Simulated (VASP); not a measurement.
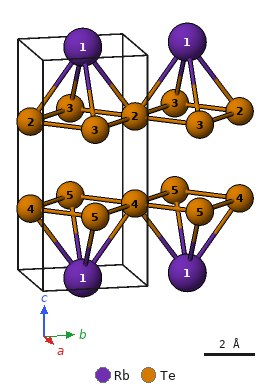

This is the input geometry for a relaxation of solid RbTe4 (a generated structure, set up in P4/mmm). Style: ball-and-stick. Shown: the cell of the calculation, repeated 1 × 2 × 1 with one cell outlined, slightly off an axis.

The run lets cell and atoms move.

These are results of Kohn-Sham DFT of a periodic cell, PBE with D3(BJ), VASP PAW PBE potentials, recommended (VASP 6.6.1), not measurements.

The input:
```
PREC     = Accurate       # precision mode
ENCUT    = 600            # plane-wave cutoff, eV
EDIFF    = 1E-6           # SCF threshold, eV
ISMEAR   = 0              # smearing method
SIGMA    = 0.1            # smearing width, eV
LREAL    = F              # projectors in reciprocal space
LASPH    = T              # aspherical terms in the spheres
NELM     = 80             # most SCF steps
ALGO     = Normal         # electronic algorithm
ISIF     = 3              # what is computed and relaxed
LWAVE    = F              # write WAVECAR
LCHARG   = F              # write CHGCAR
GGA      = PE             # functional
IVDW     = 12             # dispersion correction
IBRION   = 2              # ionic algorithm
NSW      = 100            # ionic steps
EDIFFG   = -0.01          # ionic threshold
```

Command:
```bash
cat potpaw_PBE.64/Rb_sv/POTCAR potpaw_PBE.64/Te/POTCAR > POTCAR
mpirun -np 1 vasp_std > vasp.out
```

The structure:
```
Rb Te
1.0
     4.37573    0.00000    0.00000
     0.00000    4.37573    0.00000
     0.00000    0.00000    9.59680
Rb Te
1 4
Direct
  0.50000 0.50000 0.00000
  0.50000 0.00000 0.68869
  0.00000 0.50000 0.68869
  0.50000 0.00000 0.31131
  0.00000 0.50000 0.31131
```

### Predict the outcome.

Over 4 geometry steps the energy falls by 3.1 meV per atom. Largest force component: 0.028 eV/Å at the start, 0.0043 eV/Å at the end. Pressure: −0.21 GPa at the start and −0.01 GPa at the end. No atom moves by more than 0.005 Å relative to the cell. The volume changes by +0.5 %, with a = b 4.376 → 4.348 Å (−0.6 %), c 9.597 → 9.764 Å (+1.7 %). Near-neighbour distances that change, for instance: Rb1–Te2 3.703 → 3.735 Å, Te2–Te3 3.094 → 3.074 Å. The space group stays P4/mmm (No. 123). It ran on 1 thread of Intel(R) Xeon(R) Platinum 8488C (Sapphire Rapids), with other jobs on the host.

The end point in the same view:

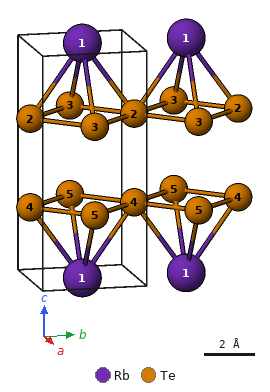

Timing: the PBE+D3(BJ) cell relaxation behind this (5 atoms in its input) took 9.2 min (wall time) on one MPI rank of Intel Xeon Platinum 8488C (Sapphire Rapids). The machine was shared with other jobs.

Checking the settings:

The output of the VASP run above holds a warning:

```
Your highest band is occupied at some k-points! Unless you are
performing a calculation for an insulator or semiconductor, without
unoccupied bands, you have included TOO FEW BANDS!! Please increase
the parameter NBANDS in file INCAR to ensure that the highest band
is unoccupied at all k-points. It is always recommended to include
a few unoccupied bands to accelerate the convergence of
molecular-dynamics runs (even for insulators or semiconductors),
since the presence of unoccupied bands improves wavefunction
prediction and helps to suppress 'band-crossings'.
```

With 20 bands the highest one wasn't always empty. A run without an empty band can't tell whether further states should be occupied, and if they should, its results are off.

So the calculation was run again with this line in the INCAR, all else as before:

```
NBANDS = 28
```

The warning no longer appears.

|  | first run | second run |
| --- | --- | --- |
| relaxed length of the first cell vector (Å) | 4.348 | 4.348 |
| relaxed length of the third cell vector (Å) | 9.764 | 9.762 |

Here the values hardly move, which could only be known by checking.

Both runs used VASP 6.6.1, the later one in a build with local bug fixes. The second took 6.6 min on one core of an Intel Xeon 6975P-C, on a shared host.
